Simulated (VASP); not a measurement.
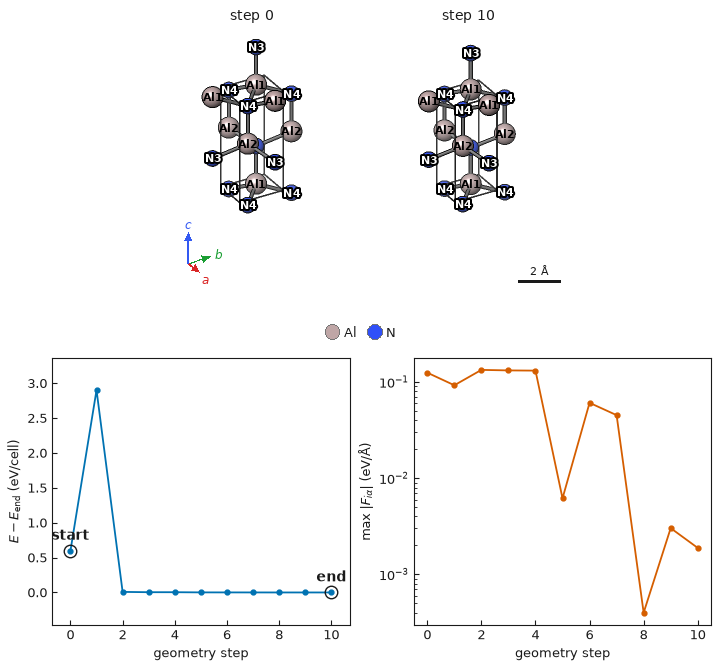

First and last geometry of a relaxation of crystalline AlN (set up in P6_3mc), with the history of the run. The picture is a ball-and-stick view of the cell of the calculation, seen slightly off an axis.

The run lets cell and atoms move.

Method: Kohn-Sham DFT of a periodic cell, PBE, VASP PAW PBE potentials, recommended in VASP 6.6.1.

Input file:
```
SYSTEM = AlN
  PREC = Accurate
  ENCUT = 250
  EDIFF = 1E-7
  ISMEAR = 0
  SIGMA = 0.02
  LREAL = .False.
  LASPH = .True.
  NELM = 60
  ALGO = Normal
  ISIF = 3
  LWAVE = .False.
  LCHARG = .False.
  GGA = PE
  IBRION = 2
  NSW = 80
  EDIFFG = -0.002
  KPAR = 4
```

Launched with:
```bash
cat potpaw_PBE.64/Al/POTCAR potpaw_PBE.64/N/POTCAR > POTCAR
mpirun -np 4 vasp_std > vasp.out
```

> What do the curves and the structures tell?

It converged. The largest moves relative to the cell, 0.011 Å, are those of Al1, Al2, N3 and N4. N4 goes along +c. Largest moves by element: N 0.011 Å, Al 0.011 Å. The volume changes by −11.4 %, with a = b 3.113 → 2.997 Å (−3.7 %), c 4.981 → 4.759 Å (−4.5 %). Among the contacts that change: Al1–N4 1.894 → 1.816 Å, Al1–N3 1.893 → 1.830 Å. The space group stays P6_3mc (No. 186). After 10 geometry steps the energy has fallen by 0.597 eV per cell of the calculation. Largest force component: 0.13 eV/Å at the start, 0.0019 eV/Å at the end. The pressure goes from −36.81 to 0.01 GPa. At step 1 the optimiser overshot: the energy rose above the start, and later steps came back. The volume changes by over a tenth within one run on a fixed set of plane waves, so the end point should be relaxed again from the new cell.

Cost: the PBE cell relaxation behind this (4 atoms in its input) took 36 s on 4 MPI ranks of AMD EPYC 7R43 (Zen 3). The host was shared, so the time is rough.

Checking the settings:

There is a fault in the input of the VASP run above. ENCUT = 250 eV lies below the default cutoff (ENMAX) of the N potential. An incomplete basis shows most in the stress, where it acts as a false pressure (Pulay stress), and so also in a relaxed cell. The usual choice for stresses is about 1.3 times the largest ENMAX.

The run was repeated with this line in the INCAR, and nothing else changed:

```
ENCUT = 520
```

|  | first run | second run |
| --- | --- | --- |
| relaxed volume per atom (Å³) | 9.26 | 10.63 |
| relaxed length of the first cell vector (Å) | 2.997 | 3.129 |
| relaxed length of the third cell vector (Å) | 4.759 | 5.016 |
| gap on the k mesh (eV) | 5.07 | 4.06 |

With the change the relaxed volume per atom grows by 1.37 Å³ (15 %) and the gap falls by 1.01 eV. As far as this setting goes, the second run's values are the better ones. The other settings and the input cell are as before, and weren't tested.

Both runs used VASP 6.6.1, the later one in a build with local bug fixes that don't change this comparison. The second took 84 s on one core of an Intel Xeon Platinum 8375C, on a shared host.
